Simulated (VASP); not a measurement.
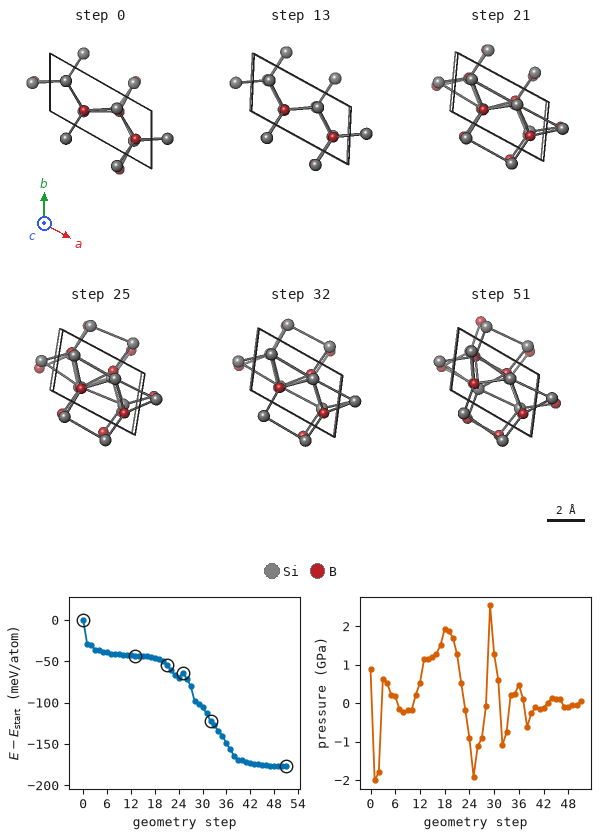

Frames of a relaxation of crystalline SiB (a generated structure, set up in P1), marked on the history of the run. Style: ball-and-stick. Shown: the cell of the calculation, along the c axis.

The run lets cell and atoms move.

These are results of Kohn-Sham DFT of a periodic cell, PBE, VASP PAW PBE potentials, recommended (VASP), not measurements.

Input file:
```
ALGO = Fast ; EDIFF = 1E-5
EDIFFG = -0.03 ; ENCUT = 520
GGA = PE ; IBRION = 2
ISIF = 3 ; ISMEAR = 0
ISYM = 0 ; KPAR = 4
LASPH = True ; LCHARG = False
LREAL = Auto ; LWAVE = False
NELM = 80 ; NSW = 110
PREC = Normal ; SIGMA = 0.15
```

Command:
```bash
cat potpaw_PBE.64/Si/POTCAR potpaw_PBE.64/B/POTCAR > POTCAR
mpirun -np 4 vasp_std > vasp.out
```

Question: What happens along the run?

Answer: A B atom moves most relative to the cell: 0.44 Å along [−1 1 0]. Largest moves by element: B 0.44 Å, Si 0.28 Å. The volume changes by −8.6 %, with a 6.447 → 5.123 Å (−20.5 %), b 3.178 → 3.445 Å (+8.4 %), c 5.789 → 5.800 Å (+0.2 %), α 89.7° → 90.0°, β 91.6° → 90.0°, γ 119.6° → 113.0°. Among the contacts that change: B–B 3.393 → 1.961 Å, B–B 3.193 → 1.963 Å, Si–Si 3.257 → 2.536 Å, Si–Si 3.220 → 2.536 Å. Among the angles between lasting bonds that change: B–Si–B 103.9° → 57.3°, B–Si–B 102.4° → 57.2°, Si–B–Si 103.8° → 72.2°. The space group (tolerance 0.01 Å) goes from P1 (No. 1) to P2_1 (No. 4). The energy falls by 176 meV per atom in 51 geometry steps. Largest force component: 1.3 eV/Å at the start, 0.023 eV/Å at the end. Pressure: 0.89 GPa at the start and 0.05 GPa at the end. From step 0 to 13: a B atom moves most (0.16 Å), volume −1.9 %, energy −43.0 meV per atom. From step 13 to 21: a B atom moves most (0.13 Å), volume −1.7 %, energy −11.2 meV per atom. From step 21 to 25: a B atom moves most (0.20 Å), volume −2.1 %, energy −9.2 meV per atom. From step 25 to 32: B atoms move most (0.13 Å), volume +0.5 %, energy −58.7 meV per atom. From step 32 to 51: a B atom moves most (0.31 Å), volume −3.6 %, energy −54.0 meV per atom.

```tsv
step	E − E(0), meV/atom	largest force component, eV/Å	pressure, GPa	volume, Å³/atom
0	0.00	1.2718	0.89	12.884
1	-29.31	0.7654	-2.00	13.011
2	-29.75	0.7779	-1.80	12.997
3	-36.30	0.3310	0.64	12.755
4	-36.32	0.3527	0.54	12.765
5	-39.03	0.2208	0.23	12.772
6	-39.12	0.2468	0.18	12.773
7	-40.53	0.1540	-0.14	12.804
8	-40.60	0.1447	-0.22	12.812
9	-41.58	0.0780	-0.19	12.795
10	-41.77	0.1538	-0.17	12.785
12	-42.82	0.2184	0.53	12.711
14	-43.06	0.4296	1.14	12.641
16	-43.89	0.5342	1.29	12.616
19	-46.64	0.9730	1.88	12.500
21	-54.22	1.3254	1.27	12.424
23	-66.59	1.6683	-0.18	12.267
25	-63.47	1.3169	-1.90	12.163
27	-79.45	1.3991	-0.91	12.207
29	-101.59	0.8754	2.54	12.020
32	-122.15	0.6784	-1.09	12.222
34	-134.46	0.6674	0.23	12.028
36	-149.17	0.5180	0.48	11.907
38	-164.94	0.4523	-0.62	11.905
40	-169.39	0.3481	-0.11	11.834
42	-173.19	0.2851	-0.12	11.806
45	-175.46	0.1048	0.11	11.777
47	-175.95	0.0811	-0.09	11.793
49	-176.09	0.0522	-0.03	11.788
51	-176.14	0.0232	0.05	11.780
```

Run time: the PBE cell relaxation behind this (8 atoms in its input) took 18 min of wall time on 4 MPI ranks of Intel Xeon Platinum 8375C (Ice Lake). The host was shared with other jobs.

Checking the settings:

There is a warning in the output of the VASP run above:

```
You have a (more or less) 'small supercell' and for smaller cells
it is recommended to use the reciprocal-space projection scheme!
The real-space optimization is not efficient for small cells and it
is also less accurate ...
Therefore, set LREAL=.FALSE. in the INCAR file.
```

LREAL = Auto evaluates the projectors on a real-space grid. That approximation is meant to save time in large cells, and LREAL = .FALSE. avoids its error.

The run was repeated with this line in the INCAR, and nothing else changed:

```
LREAL = .FALSE.
```

The warning no longer appears.

|  | first run | second run |
| --- | --- | --- |
| relaxed volume per atom (Å³) | 11.78 | 11.79 |
| relaxed length of the first cell vector (Å) | 5.123 | 5.126 |
| relaxed length of the second cell vector (Å) | 3.445 | 3.447 |
| relaxed length of the third cell vector (Å) | 5.800 | 5.800 |

Here the values hardly move, which could only be known by checking.

Both runs used VASP 6.6.1, the later one in a build with local bug fixes. The second took 61 min on one core of an Intel Xeon Platinum 8375C, on a shared host.
